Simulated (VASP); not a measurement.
## Geometry relaxation of AlFe (part 1 of 4)

AlFe (slab, 8 atoms in the cell), computed with Kohn-Sham DFT of a periodic cell, PBE, VASP PAW PBE potentials, recommended, no spin polarisation (VASP 6.6.1).

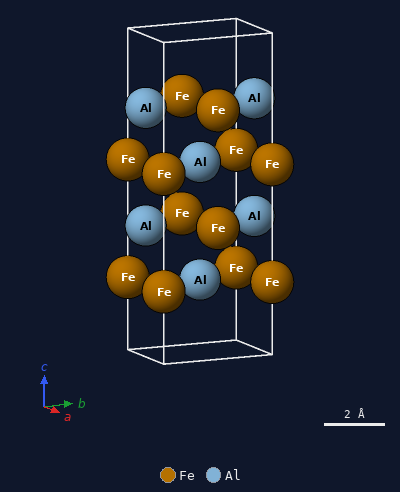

**Figure 1.** The starting structure (spheres-only view of the cell of the calculation, seen at an oblique angle). An atom can appear more than once, as a periodic image.

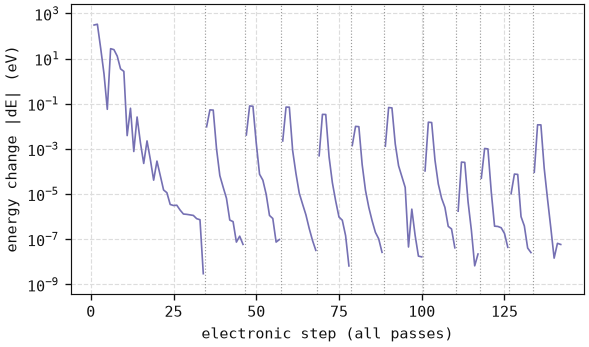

**Figure 2.** Convergence of the self-consistent field: energy change |dE| against the electronic step. Each stretch between dotted lines is the SCF of one geometry step of a relaxation. The 12 ionic steps take 7 to 34 electronic steps each. The density is held fixed in the first few steps, and dE rises again when its update begins.

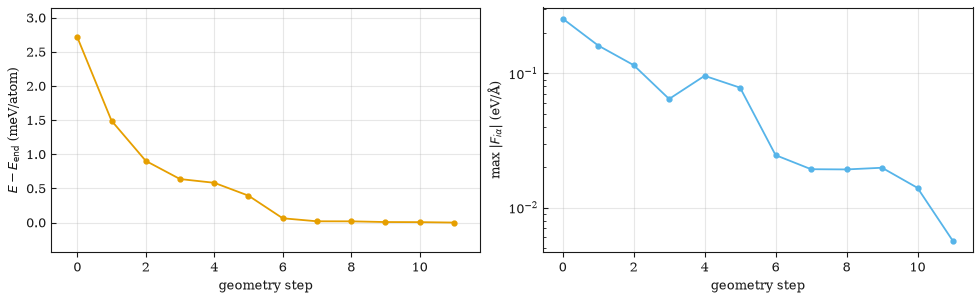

**Figure 3.** Progress of the relaxation, step by step (steps are counted from 0).

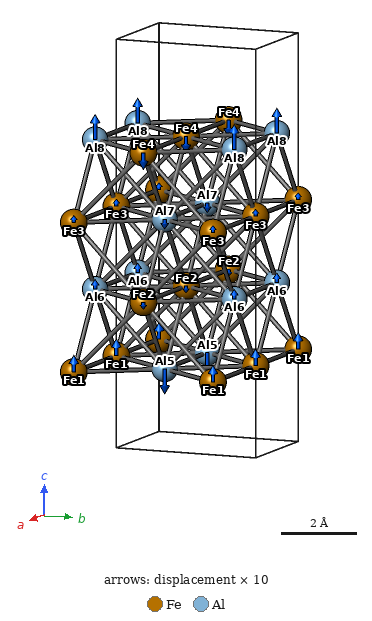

**Figure 4.** The starting structure with the displacements as blue arrows, magnified 10 times (ball-and-stick view of the cell of the calculation, repeated 2 × 1 × 1, seen slightly off an axis). Over 11 geometry steps the energy falls by 2.7 meV per atom. The largest force component goes from 0.26 to 0.0056 eV/Å. The largest moves, 0.070 Å, are those of Al5 and Al8. By element the largest moves are Al 0.070 Å, Fe 0.048 Å. The cell stays as it was. Distances before and after: Al5–Al6 2.868 → 2.938 Å, Fe1–Fe2 2.868 → 2.821 Å, Fe2–Al5 2.484 → 2.525 Å, Al6–Al7 2.868 → 2.829 Å. (Atoms are counted from 1 in the order of the input.)

These pictures come from the run below.

INCAR
```
SYSTEM = AlFe
ALGO     = Fast           ! electronic algorithm
DIPOL    = 0.5 0.5 0.500
EDIFF    = 1E-7           ! SCF threshold, eV
EDIFFG   = -0.01          ! ionic threshold
ENCUT    = 520            ! plane-wave cutoff, eV
GGA      = PE             ! functional
IBRION   = 2              ! ionic algorithm
IDIPOL   = 3            
ISIF     = 2              ! what is computed and relaxed
ISMEAR   = 1              ! smearing method
KPAR     = 2            
LASPH    = .True.         ! aspherical terms in the spheres
LCHARG   = .False.        ! write CHGCAR
LDIPOL   = .True.       
LREAL    = .False.        ! projectors in reciprocal space
LWAVE    = .False.        ! write WAVECAR
NELM     = 120            ! most SCF steps
NSW      = 90             ! ionic steps
PREC     = Accurate       ! precision mode
SIGMA    = 0.1            ! smearing width, eV
```

KPOINTS
```
k-points
0
Gamma
  13 10 1
  0 0 0
```

POSCAR
```
AlFe
1.0
    2.8682400000      0.0000000000      0.0000000000
    0.0000000000      4.0563038900      0.0000000000
    0.0000000000      0.0000000000     11.0844055900
Fe Al
4 4
Direct
    0.0000000000      0.0000000000      0.2255420900
    0.0000000000      0.5000000000      0.4085170700
    0.0000000000      0.0000000000      0.5914920400
    0.0000000000      0.5000000000      0.7744579100
    0.5000000000      0.5000000000      0.2255420900
    0.5000000000      0.0000000000      0.4085170700
    0.5000000000      0.5000000000      0.5914920400
    0.5000000000      0.0000000000      0.7744579100
```

Command:
```bash
cat potpaw_PBE.64/Fe/POTCAR potpaw_PBE.64/Al/POTCAR > POTCAR
mpirun -np 2 vasp_std > vasp.out
```

OSZICAR
```
N       E                     dE             d eps       ncg     rms          rms(c)
DAV:   1     0.306645473933E+03    0.30665E+03   -0.17798E+04  2268   0.163E+03
DAV:   2    -0.256932514633E+02   -0.33234E+03   -0.32459E+03  2268   0.382E+02
DAV:   3    -0.543420030547E+02   -0.28649E+02   -0.26325E+02  3149   0.125E+02
DAV:   4    -0.564629692082E+02   -0.21210E+01   -0.20340E+01  3389   0.351E+01
DAV:   5    -0.565196643880E+02   -0.56695E-01   -0.56353E-01  3389   0.537E+00    0.281E+01
RMM:   6    -0.840300121373E+02   -0.27510E+02   -0.31270E+02  2831   0.197E+02    0.907E+01
RMM:   7    -0.591375594706E+02    0.24892E+02   -0.86556E+01  2343   0.106E+02    0.295E+01
RMM:   8    -0.462668009634E+02    0.12871E+02   -0.40763E+01  2275   0.793E+01    0.753E+00
RMM:   9    -0.497657408383E+02   -0.34989E+01   -0.13040E+01  2692   0.204E+01    0.220E+01
RMM:  10    -0.470543185521E+02    0.27114E+01   -0.37186E+00  2406   0.188E+01    0.494E+00
RMM:  11    -0.470504399996E+02    0.38786E-02   -0.21984E+00  2524   0.115E+01    0.500E+00
RMM:  12    -0.471136803193E+02   -0.63240E-01   -0.91375E-01  2614   0.348E+00    0.337E+00
RMM:  13    -0.471129132980E+02    0.76702E-03   -0.18510E-01  2393   0.348E+00    0.384E+00
RMM:  14    -0.470870295702E+02    0.25884E-01   -0.15013E-01  2774   0.203E+00    0.201E+00
RMM:  15    -0.470889452191E+02   -0.19156E-02   -0.32322E-02  3073   0.787E-01    0.159E+00
RMM:  16    -0.470891724135E+02   -0.22719E-03   -0.57536E-03  3048   0.329E-01    0.138E+00
RMM:  17    -0.470869081334E+02    0.22643E-02   -0.21019E-03  2820   0.253E-01    0.734E-01
RMM:  18    -0.470865653048E+02    0.34283E-03   -0.65408E-04  3172   0.120E-01    0.593E-01
RMM:  19    -0.470865240083E+02    0.41296E-04   -0.12421E-04  3021   0.523E-02    0.514E-01
RMM:  20    -0.470862351983E+02    0.28881E-03   -0.21420E-04  2814   0.877E-02    0.295E-01
RMM:  21    -0.470861686762E+02    0.66522E-04   -0.91371E-05  2817   0.381E-02    0.184E-01
RMM:  22    -0.470861534745E+02    0.15202E-04   -0.32475E-05  2885   0.315E-02    0.114E-01
RMM:  23    -0.470861419404E+02    0.11534E-04   -0.30465E-05  2941   0.282E-02    0.425E-02
RMM:  24    -0.470861454069E+02   -0.34665E-05   -0.87505E-06  2974   0.120E-02    0.127E-02
RMM:  25    -0.470861485224E+02   -0.31155E-05   -0.11572E-06  2149   0.511E-03    0.732E-03
RMM:  26    -0.470861517246E+02   -0.32023E-05   -0.42952E-07  1607   0.348E-03    0.228E-03
RMM:  27    -0.470861536762E+02   -0.19516E-05   -0.10220E-07  1300   0.291E-03    0.817E-04
RMM:  28    -0.470861549831E+02   -0.13069E-05   -0.54215E-08  1280   0.214E-03    0.622E-04
RMM:  29    -0.470861562462E+02   -0.12632E-05   -0.43701E-08  1280   0.262E-03    0.578E-04
RMM:  30    -0.470861574447E+02   -0.11985E-05   -0.24925E-08  1275   0.190E-03    0.257E-04
RMM:  31    -0.470861585771E+02   -0.11324E-05   -0.72537E-09  1183   0.122E-03    0.171E-04
RMM:  32    -0.470861593907E+02   -0.81363E-06   -0.99217E-09  1144   0.124E-03    0.135E-04
RMM:  33    -0.470861601208E+02   -0.73009E-06   -0.37169E-10   948   0.843E-04    0.118E-04
RMM:  34    -0.470861601238E+02   -0.29731E-08   -0.31790E-09   908   0.772E-04
   1 F= -.47086160E+02 E0= -.47084753E+02  d E =-.470862E+02
       N       E                     dE             d eps       ncg     rms          rms(c)
DAV:   1    -0.470956761397E+02   -0.95160E-02   -0.12343E+00  2382   0.644E+00    0.341E-01
RMM:   2    -0.471493100387E+02   -0.53634E-01   -0.69480E-02  2345   0.264E+00    0.383E+00
RMM:   3    -0.470969014663E+02    0.52409E-01   -0.26319E-02  2269   0.220E+00    0.226E-01
RMM:   4    -0.470958952186E+02    0.10062E-02   -0.56733E-03  2353   0.662E-01    0.149E-01
RMM:   5    -0.470959608903E+02   -0.65672E-04   -0.19317E-03  2562   0.233E-01    0.106E-01
RMM:   6    -0.470959406426E+02    0.20248E-04   -0.32051E-04  2524   0.176E-01    0.351E-02
RMM:   7    -0.470959471615E+02   -0.65189E-05   -0.11964E-04  2859   0.553E-02    0.188E-02
RMM:   8    -0.470959478677E+02   -0.70620E-06   -0.23612E-05  2951   0.266E-02    0.531E-03
RMM:   9    -0.470959484705E+02   -0.60273E-06   -0.42865E-06  2790   0.110E-02    0.531E-03
RMM:  10    -0.470959485452E+02   -0.74734E-07   -0.12019E-06  2173   0.592E-03    0.109E-03
RMM:  11    -0.470959486817E+02   -0.13654E-06   -0.23707E-07  1363   0.397E-03    0.490E-04
RMM:  12    -0.470959487408E+02   -0.59077E-07   -0.95045E-08  1278   0.324E-03
   2 F= -.47095949E+02 E0= -.47094539E+02  d E =-.978862E-02
       N       E                     dE             d eps       ncg     rms          rms(c)
DAV:   1    -0.471000802077E+02   -0.41315E-02   -0.20279E+00  2268   0.826E+00    0.425E-01
RMM:   2    -0.471799547247E+02   -0.79875E-01   -0.10632E-01  2333   0.337E+00    0.466E+00
RMM:   3    -0.471024274763E+02    0.77527E-01   -0.39407E-02  2271   0.268E+00    0.308E-01
RMM:   4    -0.471006097107E+02    0.18178E-02   -0.75993E-03  2335   0.866E-01    0.199E-01
RMM:   5    -0.471006853466E+02   -0.75636E-04   -0.30190E-03  2565   0.308E-01    0.137E-01
RMM:   6    -0.471006441630E+02    0.41184E-04   -0.51505E-04  2492   0.230E-01    0.436E-02
RMM:   7    -0.471006539237E+02   -0.97608E-05   -0.19423E-04  2815   0.740E-02    0.221E-02
RMM:   8    -0.471006550549E+02   -0.11312E-05   -0.40381E-05  2909   0.365E-02    0.697E-03
RMM:   9    -0.471006558835E+02   -0.82863E-06   -0.78498E-06  2884   0.156E-02    0.612E-03
RMM:  10    -0.471006559584E+02   -0.74881E-07   -0.21460E-06  2547   0.781E-03    0.210E-03
RMM:  11    -0.471006560554E+02   -0.96981E-07   -0.44507E-07  1572   0.471E-03
   3 F= -.47100656E+02 E0= -.47099290E+02  d E =-.144959E-01
       N       E                     dE             d eps       ncg     rms          rms(c)
DAV:   1    -0.471029033827E+02   -0.22474E-02   -0.54451E-01  2280   0.427E+00    0.319E-01
RMM:   2    -0.471740700469E+02   -0.71167E-01   -0.68407E-02  2351   0.244E+00    0.449E+00
RMM:   3    -0.471035602035E+02    0.70510E-01   -0.36825E-02  2303   0.245E+00    0.133E-01
RMM:   4    -0.471027195709E+02    0.84063E-03   -0.55829E-03  2492   0.429E-01    0.745E-02
RMM:   5    -0.471028002591E+02   -0.80688E-04   -0.14430E-03  2883   0.191E-01    0.743E-02
RMM:   6    -0.471027893552E+02    0.10904E-04   -0.15813E-04  2431   0.113E-01    0.521E-02
RMM:   7    -0.471027857836E+02    0.35716E-05   -0.83297E-05  2658   0.602E-02    0.795E-03
RMM:   8    -0.471027869970E+02   -0.12134E-05   -0.21504E-05  2771   0.331E-02    0.456E-03
RMM:   9    -0.471027872976E+02   -0.30060E-06   -0.68069E-06  2771   0.164E-02    0.264E-03
RMM:  10    -0.471027873858E+02   -0.88184E-07   -0.15467E-06  2412   0.663E-03    0.167E-03
RMM:  11    -0.471027874179E+02   -0.32117E-07   -0.23600E-07  1382   0.344E-03
   4 F= -.47102787E+02 E0= -.47101415E+02  d E =-.213136E-02
       N       E                     dE             d eps       ncg     rms          rms(c)
DAV:   1    -0.471032850022E+02   -0.49762E-03   -0.26369E-01  2274   0.297E+00    0.219E-01
RMM:   2    -0.471371196425E+02   -0.33835E-01   -0.32183E-02  2355   0.166E+00    0.314E+00
RMM:   3    -0.471036436448E+02    0.33476E-01   -0.17703E-02  2312   0.168E+00    0.910E-02
RMM:   4    -0.471031985183E+02    0.44513E-03   -0.25253E-03  2497   0.286E-01    0.509E-02
RMM:   5    -0.471032303640E+02   -0.31846E-04   -0.64828E-04  2819   0.140E-01    0.498E-02
RMM:   6    -0.471032254448E+02    0.49192E-05   -0.84299E-05  2453   0.827E-02    0.308E-02
RMM:   7    -0.471032244815E+02    0.96335E-06   -0.38960E-05  2557   0.468E-02    0.129E-02
RMM:   8    -0.471032251760E+02   -0.69457E-06   -0.13736E-05  2902   0.232E-02    0.290E-03
RMM:   9    -0.471032253192E+02   -0.14320E-06   -0.28981E-06  2708   0.102E-02    0.181E-03
RMM:  10    -0.471032253258E+02   -0.65706E-08   -0.59409E-07  1719   0.473E-03
   5 F= -.47103225E+02 E0= -.47101868E+02  d E =-.256927E-02
       N       E                     dE             d eps       ncg     rms          rms(c)
DAV:   1    -0.471046321442E+02   -0.14068E-02   -0.25940E-01  2268   0.300E+00    0.147E-01
RMM:   2    -0.471145887215E+02   -0.99566E-02   -0.10674E-02  2311   0.108E+00    0.171E+00
RMM:   3    -0.471049235878E+02    0.96651E-02   -0.43485E-03  2286   0.906E-01    0.822E-02
RMM:   4    -0.471047200319E+02    0.20356E-03   -0.88549E-04  2407   0.263E-01    0.483E-02
RMM:   5    -0.471047347491E+02   -0.14717E-04   -0.35207E-04  2803   0.977E-02    0.354E-02
RMM:   6    -0.471047321531E+02    0.25960E-05   -0.48238E-05  2569   0.590E-02    0.189E-02
RMM:   7    -0.471047328157E+02   -0.66268E-06   -0.20193E-05  3022   0.242E-02    0.469E-03
RMM:   8    -0.471047330173E+02   -0.20154E-06   -0.38486E-06  2771   0.116E-02    0.292E-03
RMM:   9    -0.471047331211E+02   -0.10384E-06   -0.10238E-06  2196   0.788E-03    0.162E-03
RMM:  10    -0.471047330949E+02    0.26272E-07   -0.29897E-07  1438   0.477E-03
   6 F= -.47104733E+02 E0= -.47103391E+02  d E =-.150777E-02
       N       E                     dE             d eps       ncg     rms          rms(c)
DAV:   1    -0.471060509930E+02   -0.13179E-02   -0.23332E+00  2268   0.903E+00    0.419E-01
RMM:   2    -0.471742829234E+02   -0.68232E-01   -0.86684E-02  2302   0.317E+00    0.430E+00
RMM:   3    -0.471088846328E+02    0.65398E-01   -0.31747E-02  2283   0.242E+00    0.289E-01
RMM:   4    -0.471072408663E+02    0.16438E-02   -0.72576E-03  2359   0.865E-01    0.159E-01
RMM:   5    -0.471074205109E+02   -0.17964E-03   -0.38368E-03  2633   0.298E-01    0.119E-01
RMM:   6    -0.471073610363E+02    0.59475E-04   -0.75542E-04  2392   0.306E-01    0.504E-02
RMM:   7    -0.471073808043E+02   -0.19768E-04   -0.31269E-04  2962   0.896E-02    0.220E-02
RMM:   8    -0.471073808495E+02   -0.45254E-07   -0.58975E-05  2729   0.533E-02    0.110E-02
RMM:   9    -0.471073830011E+02   -0.21516E-05   -0.18565E-05  2995   0.233E-02    0.471E-03
RMM:  10    -0.471073831497E+02   -0.14860E-06   -0.33950E-06  2684   0.110E-02    0.433E-03
RMM:  11    -0.471073831676E+02   -0.17870E-07   -0.11186E-06  2109   0.561E-03    0.638E-04
RMM:  12    -0.471073831841E+02   -0.16520E-07   -0.18040E-07  1324   0.327E-03
   7 F= -.47107383E+02 E0= -.47106063E+02  d E =-.415786E-02
       N       E                     dE             d eps       ncg     rms          rms(c)
DAV:   1    -0.471074891347E+02   -0.10597E-03   -0.54778E-01  2268   0.436E+00    0.195E-01
RMM:   2    -0.471227513979E+02   -0.15262E-01   -0.18530E-02  2307   0.145E+00    0.208E+00
RMM:   3    -0.471080313530E+02    0.14720E-01   -0.70478E-03  2287   0.115E+00    0.120E-01
RMM:   4    -0.471077120843E+02    0.31927E-03   -0.16030E-03  2390   0.375E-01    0.731E-02
RMM:   5    -0.471077401702E+02   -0.28086E-04   -0.71762E-04  2706   0.135E-01    0.504E-02
RMM:   6    -0.471077336280E+02    0.65422E-05   -0.10901E-04  2554   0.957E-02    0.225E-02
RMM:   7    -0.471077362086E+02   -0.25807E-05   -0.47119E-05  3030   0.351E-02    0.761E-03
RMM:   8    -0.471077365811E+02   -0.37251E-06   -0.86104E-06  2776   0.189E-02    0.480E-03
RMM:   9    -0.471077368655E+02   -0.28430E-06   -0.24893E-06  2563   0.113E-02    0.255E-03
RMM:  10    -0.471077368238E+02    0.41684E-07   -0.85495E-07  2107   0.719E-03
   8 F= -.47107737E+02 E0= -.47106464E+02  d E =-.451150E-02
       N       E                     dE             d eps       ncg     rms          rms(c)
DAV:   1    -0.471077386152E+02   -0.17498E-05   -0.90768E-03  2368   0.561E-01    0.249E-02
RMM:   2    -0.471079991238E+02   -0.26051E-03   -0.30152E-04  2311   0.182E-01    0.275E-01
RMM:   3    -0.471077462033E+02    0.25292E-03   -0.11799E-04  2284   0.150E-01    0.137E-02
RMM:   4    -0.471077417095E+02    0.44937E-05   -0.29919E-05  2450   0.439E-02    0.864E-03
RMM:   5    -0.471077419585E+02   -0.24894E-06   -0.10420E-05  2809   0.211E-02    0.602E-03
RMM:   6    -0.471077419651E+02   -0.66302E-08   -0.17901E-06  2587   0.951E-03    0.285E-03
RMM:   7    -0.471077419872E+02   -0.22157E-07   -0.48900E-07  1653   0.455E-03
   9 F= -.47107742E+02 E0= -.47106478E+02  d E =-.451666E-02
       N       E                     dE             d eps       ncg     rms          rms(c)
DAV:   1    -0.471077926522E+02   -0.50687E-04   -0.17960E-01  2268   0.244E+00    0.701E-02
RMM:   2    -0.471088377138E+02   -0.10451E-02   -0.17892E-03  2313   0.434E-01    0.549E-01
RMM:   3    -0.471078374685E+02    0.10002E-02   -0.65519E-04  2279   0.338E-01    0.403E-02
RMM:   4    -0.471078247443E+02    0.12724E-04   -0.21458E-04  2435   0.764E-02    0.178E-02
RMM:   5    -0.471078251235E+02   -0.37928E-06   -0.41317E-05  2659   0.496E-02    0.935E-03
RMM:   6    -0.471078254916E+02   -0.36811E-06   -0.16703E-05  2434   0.391E-02    0.755E-03
RMM:   7    -0.471078251691E+02    0.32255E-06   -0.57085E-06  2399   0.237E-02    0.541E-03
RMM:   8    -0.471078253487E+02   -0.17965E-06   -0.29893E-06  2630   0.791E-03    0.128E-03
RMM:   9    -0.471078253926E+02   -0.43887E-07   -0.48830E-07  1675   0.444E-03
  10 F= -.47107825E+02 E0= -.47106606E+02  d E =-.834054E-04
       N       E                     dE             d eps       ncg     rms          rms(c)
DAV:   1    -0.471078357723E+02   -0.10424E-04   -0.11256E-02  2286   0.610E-01    0.182E-02
RMM:   2    -0.471079125489E+02   -0.76777E-04   -0.12773E-04  2294   0.122E-01    0.149E-01
RMM:   3    -0.471078383633E+02    0.74186E-04   -0.46179E-05  2280   0.910E-02    0.106E-02
RMM:   4    -0.471078373633E+02    0.99999E-06   -0.14552E-05  2449   0.314E-02    0.829E-03
RMM:   5    -0.471078369756E+02    0.38765E-06   -0.63605E-06  2356   0.272E-02    0.426E-03
RMM:   6    -0.471078369349E+02    0.40759E-07   -0.21734E-06  2573   0.111E-02    0.194E-03
RMM:   7    -0.471078369092E+02    0.25639E-07   -0.49318E-07  1728   0.503E-03
  11 F= -.47107837E+02 E0= -.47106605E+02  d E =-.949220E-04
       N       E                     dE             d eps       ncg     rms          rms(c)
DAV:   1    -0.471079296770E+02   -0.92742E-04   -0.20750E-02  2274   0.829E-01    0.126E-01
RMM:   2    -0.471196277385E+02   -0.11698E-01   -0.10730E-02  2313   0.101E+00    0.184E+00
RMM:   3    -0.471080188917E+02    0.11609E-01   -0.58469E-03  2302   0.101E+00    0.303E-02
RMM:   4    -0.471078793305E+02    0.13956E-03   -0.58264E-04  2493   0.105E-01    0.150E-02
RMM:   5    -0.471078854435E+02   -0.61129E-05   -0.11036E-04  2717   0.658E-02    0.162E-02
RMM:   6    -0.471078857587E+02   -0.31524E-06   -0.21858E-05  2685   0.319E-02    0.800E-03
RMM:   7    -0.471078857442E+02    0.14543E-07   -0.49987E-06  2486   0.184E-02    0.104E-02
RMM:   8    -0.471078858100E+02   -0.65828E-07   -0.30725E-06  2469   0.819E-03    0.434E-03
RMM:   9    -0.471078857514E+02    0.58616E-07   -0.78397E-07  2084   0.874E-03
  12 F= -.47107886E+02 E0= -.47106667E+02  d E =-.488421E-04
```

Parts of OUTCAR
```
SYSTEM = AlFe
   EDIFF = 1E-7
   EDIFFG = -0.01
   ENCUT = 520
   GGA = PE
   IBRION = 2
   ISIF = 2
   ISMEAR = 1
   LASPH = .True.
   LREAL = .False.
   NELM = 120
   NSW = 90
   PREC = Accurate

 ion  position               nearest neighbor table
   1  0.000  0.000  0.226-   5 2.48   5 2.48   5 2.48   5 2.48   6 2.48   6 2.48   2 2.87   2 2.87

   2  0.000  0.500  0.409-   6 2.48   6 2.48   6 2.48   6 2.48   7 2.48   7 2.48   5 2.48   5 2.48
                             3 2.87   3 2.87   1 2.87   1 2.87
   3  0.000  0.000  0.591-   8 2.48   8 2.48   7 2.48   7 2.48   7 2.48   7 2.48   6 2.48   6 2.48
                             4 2.87   4 2.87   2 2.87   2 2.87
   4  0.000  0.500  0.774-   7 2.48   7 2.48   8 2.48   8 2.48   8 2.48   8 2.48   3 2.87   3 2.87

   5  0.500  0.500  0.226-   1 2.48   1 2.48   1 2.48   1 2.48   2 2.48   2 2.48   6 2.87   6 2.87

   6  0.500  0.000  0.409-   2 2.48   2 2.48   2 2.48   2 2.48   3 2.48   3 2.48   1 2.48   1 2.48
                             7 2.87   7 2.87   5 2.87   5 2.87
   7  0.500  0.500  0.591-   4 2.48   4 2.48   3 2.48   3 2.48   3 2.48   3 2.48   2 2.48   2 2.48
                             8 2.87   8 2.87   6 2.87   6 2.87
   8  0.500  0.000  0.774-   3 2.48   3 2.48   4 2.48   4 2.48   4 2.48   4 2.48   7 2.87   7 2.87

  LATTYP: Found a simple orthorhombic cell.
 ALAT       =     2.8682400000
 B/A-ratio  =     1.4142135560
 C/A-ratio  =     3.8645321138

  Lattice vectors:

 A1 = (   2.8682400000,   0.0000000000,   0.0000000000)
 A2 = (   0.0000000000,   4.0563038900,   0.0000000000)
 A3 = (   0.0000000000,   0.0000000000,  11.0844055900)

Analysis of symmetry for initial positions (statically):
=====================================================================
 Subroutine PRICEL returns:
 Original cell was already a primitive cell.

 Routine SETGRP: Setting up the symmetry group for a
 simple orthorhombic supercell.

 Subroutine GETGRP returns: Found  8 space group operations
 (whereof  4 operations were pure point group operations)
 out of a pool of  8 trial point group operations.
```

(Continued in part 2 of 4.)

Run time: the PBE relaxation behind this (8 atoms in its input) took 8.4 min of wall time on 2 MPI ranks of Intel Xeon Platinum 8488C (Sapphire Rapids). The host was shared, so the time is rough.

A closer look at the VASP input:

There is a warning in the output of the VASP run above:

```
The minimum charge density times volume of the cell along the axis
of the dipole correction is larger 1E-1, which could mean that your
workfunction is not accurate as there is no field free region in
your cell. Please consider either increasing the size of your cell
along the dipole correction (vacuum dimension) or perhaps
increasing the precision of your calculation.
```

The vacuum is too thin. The density hasn't died away where the dipole correction puts its step in the potential, so the correction isn't reliable.

The run was repeated with 8 Å more vacuum around the slab, and nothing else changed.

The warning no longer appears.

|  | first run | second run |
| --- | --- | --- |
| energy per atom, σ → 0 (eV) | -5.8883 | -5.8810 |

With the change the energy per atom rises by 0.0073 eV. As far as this setting goes, the second run's values are the better ones. The other settings are as before, and weren't tested.

Both runs used VASP 6.6.1, the later one in a build with local bug fixes that don't change this comparison. The second took 25 min on one core of an Intel Xeon 6975P-C, on a shared host.
